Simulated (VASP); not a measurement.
Geometry relaxation of CoO (part 3 of 4)

Continued. System: CoO (4 atoms in the cell). Method: Kohn-Sham DFT of a periodic cell, LDA, VASP PAW LDA potentials, recommended, spin-polarised (VASP 6.6.1); cutoff 350 eV, 6×6×4 k-mesh, Gaussian smearing of 0.02 eV, collinear spins. The structure derives from an entry of the Crystallography Open Database.

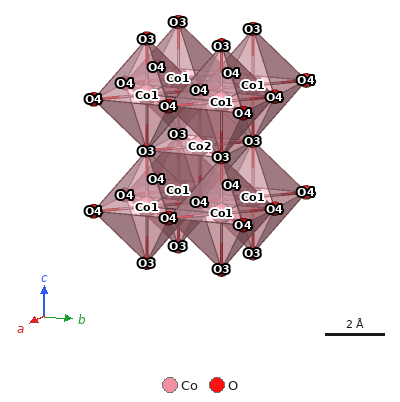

Figure 1. The geometry at step 5, counting from 0 (polyhedral view of the cell of the calculation, seen slightly off an axis; polyhedra are completed across the faces of the cell; atoms are numbered from 1 in the order of the input).

### Parts of OUTCAR, continued
```
--------------------------------------- Ionic step        9  -------------------------------------------

 number of electron      29.9999953 magnetization      -0.0000000

 number of electron      29.9999953 magnetization       0.0000000

------------------------ aborting loop because EDIFF is reached ----------------------------------------

  FORCE on cell =-STRESS in cart. coord.  units (eV):
  Direction    XX          YY          ZZ          XY          YZ          ZX
  --------------------------------------------------------------------------------------
  -------------------------------------------------------------------------------------
  Total        0.0652585      0.0605599      0.0605599     -0.0000000      0.0000000     -0.0000000
  in kB        3.4660715      3.2165155      3.2165155     -0.0000000      0.0000000     -0.0000000
  external PRESSURE =       3.2997008 kB  Pullay stress =       0.0000000 kB

 VOLUME and BASIS-vectors are now :
 -----------------------------------------------------------------------------
  energy-cutoff  :      350.00
  volume of cell :       30.17
      direct lattice vectors                 reciprocal lattice vectors
     0.000000000  1.960471077 -1.960471077    -0.000000000  0.255040743 -0.255040743
     0.000000000  1.960471077  1.960471077    -0.000000000  0.255040743  0.255040743
     3.924275486  0.000000000  0.000000000     0.254824108 -0.000000000  0.000000000

 POSITION                                       TOTAL-FORCE (eV/Angst)
 -----------------------------------------------------------------------------------
      3.92428      1.96047      1.96047         0.000000     -0.000000      0.000000
      1.96214      1.96047      0.00000         0.000000      0.000000     -0.000000
      1.96214      0.00000      0.00000         0.000000      0.000000     -0.000000
      0.00000      1.96047      0.00000         0.000000      0.000000     -0.000000
 -----------------------------------------------------------------------------------
    total drift:                                0.000000      0.000000      0.000000

  FREE ENERGIE OF THE ION-ELECTRON SYSTEM (eV)
  ---------------------------------------------------
  free  energy   TOTEN  =       -29.7289051584 eV

  energy  without entropy=      -29.7280465165  energy(sigma->0) =      -29.72847584

--------------------------------------- Ionic step       10  -------------------------------------------

 number of electron      29.9999953 magnetization       0.0000000

 number of electron      29.9999953 magnetization      -0.0000000

 Free energy of the ion-electron system (eV)
  ---------------------------------------------------
  ext. energy  EPLUGINS =         0.00000000
  ---------------------------------------------------
  free energy    TOTEN  =       -29.72893060 eV

  energy without entropy =      -29.72807053  energy(sigma->0) =      -29.72850056

 E-fermi :  11.3157     XC(G=0): -14.3575

 val. band max:       11.3075051460   @ k =   0.1667   0.0000   0.5000
 cond. band min:      11.3510095355   @ k =   0.0000   0.0000   0.0000
 fundamental gap:      0.0435043895
 Fermi energy:        11.3157271785

 spin component 1

 k-point     1 :       0.0000    0.0000    0.0000
  band No.  band energies     occupation
      1     -11.2246      1.00000
      2      -9.3339      1.00000
      3       2.3647      1.00000
      4       5.4341      1.00000
      5       5.4341      1.00000
      6       6.8642      1.00000
      7       6.8792      1.00000
      8       6.8792      1.00000
      9       7.5613      1.00000
     10       9.2325      1.00000
     11       9.2326      1.00000
     12       9.2446      1.00000
     13       9.5974      1.00000
     14       9.6331      1.00000
     15      10.2872      1.00000
     16      11.1080      1.00000
     17      11.1080      1.00000
     18      11.3510      0.00630
     19      14.2487      0.00000

 k-point     2 :       0.1667    0.0000    0.0000
  band No.  band energies     occupation
      1     -10.9330      1.00000
      2      -9.2415      1.00000
      3       2.5503      1.00000
      4       4.0918      1.00000
      5       4.9666      1.00000
      6       5.4149      1.00000
      7       5.9250      1.00000
      8       6.3101      1.00000
      9       8.5819      1.00000
     10       9.3759      1.00000
     11       9.5916      1.00000
     12       9.6604      1.00000
     13      10.1311      1.00000
     14      10.8858      1.00000
     15      11.0038      1.00000
     16      11.1042      1.00000
     17      11.1148      1.00000
     18      11.4379      0.00000
     19      15.3560      0.00000

 k-point     3 :       0.3333    0.0000    0.0000
  band No.  band energies     occupation
      1     -10.2116      1.00000
      2      -9.1478      1.00000
      3       2.4797      1.00000
      4       3.1096      1.00000
      5       3.3005      1.00000
      6       4.3263      1.00000
      7       4.7485      1.00000
      8       5.1680      1.00000
      9       9.7553      1.00000
     10       9.9460      1.00000
     11      10.2208      1.00000
     12      10.2495      1.00000
     13      10.7007      1.00000
     14      10.8785      1.00000
     15      11.0308      1.00000
     16      11.4273      0.00000
     17      12.6222      0.00000
     18      12.6424      0.00000
     19      17.4412      0.00000

 k-point     4 :       0.5000    0.0000    0.0000
  band No.  band energies     occupation
      1      -9.4625      1.00000
      2      -9.4625      1.00000
      3       2.1180      1.00000
      4       2.1180      1.00000
      5       4.0126      1.00000
      6       4.0126      1.00000
      7       4.1851      1.00000
      8       4.1851      1.00000
      9      10.2470      1.00000
     10      10.2470      1.00000
     11      10.5881      1.00000
     12      10.5881      1.00000
     13      10.7473      1.00000
     14      10.7473      1.00000
     15      11.2921      0.95235
     16      11.2921      0.95234
     17      13.3928      0.00000
     18      13.3928      0.00000
     19      19.4411      0.00000

 k-point     5 :       0.1667    0.1667    0.0000
  band No.  band energies     occupation
      1     -10.6833      1.00000
      2      -9.1791      1.00000
      3       2.7491      1.00000
      4       3.9995      1.00000
      5       4.1103      1.00000
      6       4.2109      1.00000
      7       6.1231      1.00000
      8       6.1357      1.00000
      9       8.7794      1.00000
     10       9.3168      1.00000
     11       9.7669      1.00000
     12      10.2668      1.00000
     13      10.2827      1.00000
     14      10.8050      1.00000
     15      11.0204      1.00000
     16      11.1087      1.00000
     17      11.1981      1.00000
     18      11.7451      0.00000
     19      16.4840      0.00000

 [... the levels of 18 k-points are left out ...]

 k-point    24 :       0.5000    0.0000    0.5000
  band No.  band energies     occupation
      1      -9.2136      1.00000
      2      -9.2136      1.00000
      3       0.8866      1.00000
      4       0.8866      1.00000
      5       4.0088      1.00000
      6       4.0088      1.00000
      7       4.0214      1.00000
      8       4.0214      1.00000
      9      10.6449      1.00000
     10      10.6449      1.00000
     11      10.6569      1.00000
     12      10.6569      1.00000
     13      11.1022      1.00000
     14      11.1022      1.00000
     15      13.4541      0.00000
     16      13.4541      0.00000
     17      13.4927      0.00000
     18      13.4927      0.00000
     19      17.1779      0.00000

 [... further k-points ...]

 spin component 2

 k-point     1 :       0.0000    0.0000    0.0000
  band No.  band energies     occupation
      1     -11.2246      1.00000
      2      -9.3339      1.00000
      3       2.3647      1.00000
      4       5.4341      1.00000
      5       5.4341      1.00000
      6       6.8642      1.00000
      7       6.8792      1.00000
      8       6.8792      1.00000
      9       7.5613      1.00000
     10       9.2325      1.00000
     11       9.2326      1.00000
     12       9.2446      1.00000
     13       9.5974      1.00000
     14       9.6331      1.00000
     15      10.2872      1.00000
     16      11.1080      1.00000
     17      11.1080      1.00000
     18      11.3510      0.00630
     19      14.2487      0.00000

 k-point     2 :       0.1667    0.0000    0.0000
  band No.  band energies     occupation
      1     -10.9330      1.00000
      2      -9.2415      1.00000
      3       2.5503      1.00000
      4       4.0918      1.00000
      5       4.9666      1.00000
      6       5.4149      1.00000
      7       5.9250      1.00000
      8       6.3101      1.00000
      9       8.5819      1.00000
     10       9.3759      1.00000
     11       9.5916      1.00000
     12       9.6604      1.00000
     13      10.1311      1.00000
     14      10.8858      1.00000
     15      11.0038      1.00000
     16      11.1042      1.00000
     17      11.1148      1.00000
     18      11.4379      0.00000
     19      15.3560      0.00000

 k-point     3 :       0.3333    0.0000    0.0000
  band No.  band energies     occupation
      1     -10.2116      1.00000
      2      -9.1478      1.00000
      3       2.4797      1.00000
      4       3.1096      1.00000
      5       3.3005      1.00000
      6       4.3263      1.00000
      7       4.7485      1.00000
      8       5.1680      1.00000
      9       9.7553      1.00000
     10       9.9460      1.00000
     11      10.2208      1.00000
     12      10.2495      1.00000
     13      10.7007      1.00000
     14      10.8785      1.00000
     15      11.0308      1.00000
     16      11.4273      0.00000
     17      12.6222      0.00000
     18      12.6424      0.00000
     19      17.4412      0.00000

 k-point     4 :       0.5000    0.0000    0.0000
  band No.  band energies     occupation
      1      -9.4625      1.00000
      2      -9.4625      1.00000
      3       2.1180      1.00000
      4       2.1180      1.00000
      5       4.0126      1.00000
      6       4.0126      1.00000
      7       4.1851      1.00000
      8       4.1851      1.00000
      9      10.2470      1.00000
     10      10.2470      1.00000
     11      10.5881      1.00000
     12      10.5881      1.00000
     13      10.7473      1.00000
     14      10.7473      1.00000
     15      11.2921      0.95235
     16      11.2921      0.95234
     17      13.3928      0.00000
     18      13.3928      0.00000
     19      19.4411      0.00000

 k-point     5 :       0.1667    0.1667    0.0000
  band No.  band energies     occupation
      1     -10.6833      1.00000
      2      -9.1791      1.00000
      3       2.7491      1.00000
      4       3.9995      1.00000
      5       4.1103      1.00000
      6       4.2109      1.00000
      7       6.1231      1.00000
      8       6.1357      1.00000
      9       8.7794      1.00000
     10       9.3168      1.00000
     11       9.7669      1.00000
     12      10.2668      1.00000
     13      10.2827      1.00000
     14      10.8050      1.00000
     15      11.0204      1.00000
     16      11.1087      1.00000
     17      11.1981      1.00000
     18      11.7451      0.00000
     19      16.4840      0.00000

 [... the levels of 18 k-points are left out ...]

 k-point    24 :       0.5000    0.0000    0.5000
  band No.  band energies     occupation
      1      -9.2136      1.00000
      2      -9.2136      1.00000
      3       0.8866      1.00000
      4       0.8866      1.00000
      5       4.0088      1.00000
      6       4.0088      1.00000
      7       4.0214      1.00000
      8       4.0214      1.00000
      9      10.6449      1.00000
     10      10.6449      1.00000
     11      10.6569      1.00000
     12      10.6569      1.00000
     13      11.1022      1.00000
     14      11.1022      1.00000
     15      13.4541      0.00000
     16      13.4541      0.00000
     17      13.4927      0.00000
     18      13.4927      0.00000
     19      17.1779      0.00000

 [... further k-points ...]

------------------------ aborting loop because EDIFF is reached ----------------------------------------

  FORCE on cell =-STRESS in cart. coord.  units (eV):
  Direction    XX          YY          ZZ          XY          YZ          ZX
  --------------------------------------------------------------------------------------
  -------------------------------------------------------------------------------------
  Total       -0.0037595      0.0006290      0.0006290     -0.0000000      0.0000000      0.0000000
  in kB       -0.1995208      0.0333789      0.0333789     -0.0000000      0.0000000      0.0000000
  external PRESSURE =      -0.0442543 kB  Pullay stress =       0.0000000 kB

 VOLUME and BASIS-vectors are now :
 -----------------------------------------------------------------------------
  energy-cutoff  :      350.00
  volume of cell :       30.19
      direct lattice vectors                 reciprocal lattice vectors
     0.000000000  1.960939563 -1.960939563    -0.000000000  0.254979811 -0.254979811
     0.000000000  1.960939563  1.960939563    -0.000000000  0.254979811  0.254979811
     3.925519396  0.000000000  0.000000000     0.254743360 -0.000000000  0.000000000

 POSITION                                       TOTAL-FORCE (eV/Angst)
 -----------------------------------------------------------------------------------
      0.00000      0.00000     -0.00000        -0.000000      0.000000     -0.000000
      1.96276      1.96094      0.00000         0.000000      0.000000     -0.000000
      1.96276      0.00000      0.00000        -0.000000      0.000000      0.000000
      0.00000      1.96094      0.00000        -0.000000     -0.000000      0.000000
 -----------------------------------------------------------------------------------
    total drift:                                0.000000      0.000000     -0.000000

  FREE ENERGIE OF THE ION-ELECTRON SYSTEM (eV)
  ---------------------------------------------------
  free  energy   TOTEN  =       -29.7289305979 eV

  energy  without entropy=      -29.7280705289  energy(sigma->0) =      -29.72850056

 reached required accuracy - stopping structural energy minimisation

 total charge

# of ion       s       p       d       tot
------------------------------------------
    1        0.368   0.532   7.548   8.448
    2        0.368   0.532   7.548   8.448
    3        1.585   3.512   0.000   5.097
    4        1.585   3.512   0.000   5.097
--------------------------------------------------
tot          3.905   8.089  15.095  27.089

 magnetization (x)

# of ion       s       p       d       tot
------------------------------------------
    1        0.000  -0.000  -0.000  -0.000
    2       -0.000   0.000   0.000   0.000
    3       -0.000  -0.000   0.000  -0.000
    4        0.000   0.000   0.000   0.000
--------------------------------------------------
tot          0.000   0.000   0.000   0.000
```

### CONTCAR
```
CoO
   1.00000000000000
     0.0000000000000000    1.9609395633180176   -1.9609395633180176
     0.0000000000000000    1.9609395633180176    1.9609395633180176
     3.9255193957852477    0.0000000000000000    0.0000000000000000
  Co              O
     2     2
Direct
     0.0000000000000000    0.0000000000000000    0.0000000000000000
     0.5000000000000000    0.5000000000000000    0.5000000000000000
     0.0000000000000000    0.0000000000000000    0.5000000000000000
     0.5000000000000000    0.5000000000000000    0.0000000000000000

  0.00000000E+00  0.00000000E+00  0.00000000E+00
  0.00000000E+00  0.00000000E+00  0.00000000E+00
  0.00000000E+00  0.00000000E+00  0.00000000E+00
  0.00000000E+00  0.00000000E+00  0.00000000E+00
```

### Trajectory as extended XYZ (Å, eV, eV/Å), 10 frames, from step=0 to step=9
```
4
Lattice="0.0000 1.9819 -1.9819 0.0000 1.9819 1.9819 3.9670 0.0000 0.0000" Properties=species:S:1:pos:R:3:forces:R:3 step=0 energy=-29.66967
Co    0.0000    0.0000    0.0000    0.0000   0.0000   0.0000
Co    1.9835    1.9819    0.0000    0.0000   0.0000   0.0000
O     1.9835    0.0000    0.0000    0.0000   0.0000   0.0000
O     0.0000    1.9819    0.0000    0.0000   0.0000   0.0000
4
Lattice="0.0000 1.9409 -1.9409 0.0000 1.9409 1.9409 3.8789 -0.0000 0.0000" Properties=species:S:1:pos:R:3:forces:R:3 step=1 energy=-29.68467
Co    3.8789    0.0000    0.0000    0.0000   0.0000   0.0000
Co    1.9394    1.9409    0.0000    0.0000   0.0000   0.0000
O     1.9394    0.0000    0.0000    0.0000   0.0000   0.0000
O     3.8789    1.9409    0.0000    0.0000   0.0000   0.0000
4
Lattice="0.0000 1.9565 -1.9565 0.0000 1.9565 1.9565 3.9125 -0.0000 0.0000" Properties=species:S:1:pos:R:3:forces:R:3 step=2 energy=-29.72635
Co    0.0000    0.0000    0.0000    0.0000   0.0000   0.0000
Co    1.9562    1.9565    0.0000    0.0000   0.0000   0.0000
O     1.9562    0.0000    0.0000    0.0000   0.0000   0.0000
O     0.0000    1.9565    0.0000    0.0000   0.0000   0.0000
4
Lattice="0.0000 1.9633 -1.9633 0.0000 1.9633 1.9633 3.9271 -0.0000 0.0000" Properties=species:S:1:pos:R:3:forces:R:3 step=3 energy=-29.72857
Co    0.0000    0.0000    0.0000    0.0000   0.0000   0.0000
Co    1.9636    1.9633    0.0000    0.0000   0.0000   0.0000
O     1.9636    0.0000    0.0000    0.0000   0.0000   0.0000
O     0.0000    1.9633    0.0000    0.0000   0.0000   0.0000
4
Lattice="0.0000 1.9615 -1.9615 0.0000 1.9615 1.9615 3.9232 -0.0000 0.0000" Properties=species:S:1:pos:R:3:forces:R:3 step=4 energy=-29.72891
Co    0.0000    0.0000    0.0000    0.0000   0.0000   0.0000
Co    1.9616    1.9615    0.0000    0.0000   0.0000   0.0000
O     1.9616    0.0000    0.0000    0.0000   0.0000   0.0000
O     0.0000    1.9615    0.0000    0.0000   0.0000   0.0000
4
Lattice="0.0000 1.9619 -1.9619 0.0000 1.9619 1.9619 3.9241 -0.0000 0.0000" Properties=species:S:1:pos:R:3:forces:R:3 step=5 energy=-29.72889
Co    0.0000    0.0000    0.0000    0.0000   0.0000   0.0000
Co    1.9620    1.9619    0.0000    0.0000   0.0000   0.0000
O     1.9620    0.0000    0.0000    0.0000   0.0000   0.0000
O     0.0000    1.9619    0.0000    0.0000   0.0000   0.0000
4
Lattice="0.0000 1.9612 -1.9612 0.0000 1.9612 1.9612 3.9265 0.0000 0.0000" Properties=species:S:1:pos:R:3:forces:R:3 step=6 energy=-29.72892
Co    0.0000    1.9612    1.9612    0.0000   0.0000   0.0000
Co    1.9632    1.9612    0.0000    0.0000   0.0000   0.0000
O     1.9632    1.9612   -1.9612    0.0000   0.0000   0.0000
O     3.9265    1.9612    0.0000    0.0000   0.0000   0.0000
4
Lattice="0.0000 1.9612 -1.9612 0.0000 1.9612 1.9612 3.9263 0.0000 0.0000" Properties=species:S:1:pos:R:3:forces:R:3 step=7 energy=-29.72892
Co    0.0000    0.0000    0.0000    0.0000   0.0000   0.0000
Co    1.9632    1.9612    0.0000    0.0000   0.0000   0.0000
O     1.9632    0.0000    0.0000    0.0000   0.0000   0.0000
O     0.0000    1.9612    0.0000    0.0000   0.0000   0.0000
4
Lattice="0.0000 1.9605 -1.9605 0.0000 1.9605 1.9605 3.9243 0.0000 0.0000" Properties=species:S:1:pos:R:3:forces:R:3 step=8 energy=-29.72891
Co    3.9243    1.9605    1.9605    0.0000   0.0000   0.0000
Co    1.9621    1.9605    0.0000    0.0000   0.0000   0.0000
O     1.9621    0.0000    0.0000    0.0000   0.0000   0.0000
O     0.0000    1.9605    0.0000    0.0000   0.0000   0.0000
4
Lattice="0.0000 1.9609 -1.9609 0.0000 1.9609 1.9609 3.9255 0.0000 0.0000" Properties=species:S:1:pos:R:3:forces:R:3 step=9 energy=-29.72893
Co    0.0000    0.0000    0.0000    0.0000   0.0000   0.0000
Co    1.9628    1.9609    0.0000    0.0000   0.0000   0.0000
O     1.9628    0.0000    0.0000    0.0000   0.0000   0.0000
O     0.0000    1.9609    0.0000    0.0000   0.0000   0.0000
```

The run was set up as follows.

### INCAR
```
SYSTEM = CoO
ALGO = Fast
EDIFF = 1E-7
EDIFFG = -0.002
ENCUT = 350
IBRION = 2
ISIF = 3
ISMEAR = 0
ISPIN = 2
LASPH = .True.
LCHARG = .False.
LMAXMIX = 4
LORBIT = 11
LREAL = .False.
LWAVE = .False.
MAGMOM = 3 -3 0 0
NELM = 150
NSW = 80
PREC = Accurate
SIGMA = 0.02
```

### KPOINTS
```
k-points
0
Gamma
  6 6 4
  0 0 0
```

### POSCAR
```
CoO                                     
1.0
    0.0000000000      1.9819280933     -1.9819280933
    0.0000000000      1.9819280933      1.9819280933
    3.9670333210     -0.0000000000      0.0000000000
  Co              O             
     2     2
Direct
     0.0000000000000000    0.0000000000000000    0.0000000000000000
     0.5000000000000000    0.5000000000000000    0.5000000000000000
     0.0000000000000000    0.0000000000000000    0.5000000000000000
     0.5000000000000000    0.5000000000000000    0.0000000000000000
```

Launched with:
```bash
cat potpaw_LDA.64/Co/POTCAR potpaw_LDA.64/O/POTCAR > POTCAR
mpirun -np 1 vasp_std > vasp.out
```

(Continued in part 4 of 4.)

Run time: the LDA cell relaxation behind this (4 atoms in its input) took 2.8 min on one MPI rank of Intel Xeon Platinum 8259CL (Skylake/Cascade Lake). The host was shared with other jobs.

Checking the settings:

There is a fault in the input of the VASP run above. ENCUT = 350 eV lies below the default cutoff (ENMAX) of the O potential. An incomplete basis shows most in the stress, where it acts as a false pressure (Pulay stress), and so also in a relaxed cell. The usual choice for stresses is about 1.3 times the largest ENMAX.

The run was repeated with this line in the INCAR, and nothing else changed:

```
ENCUT = 520
```

|  | first run | second run |
| --- | --- | --- |
| relaxed volume per atom (Å³) | 7.55 | 8.11 |
| relaxed length of the first cell vector (Å) | 2.773 | 2.839 |
| relaxed length of the third cell vector (Å) | 3.926 | 4.024 |

With the change the relaxed volume per atom grows by 0.56 Å³ (7.4 %). As far as this setting goes, the second run's values are the better ones. The other settings and the input cell are as before, and weren't tested.

Both runs used VASP 6.6.1, the later one in a build with local bug fixes that don't change this comparison. The second took 102 s on one core of an Intel Xeon 6975P-C, on a shared host.
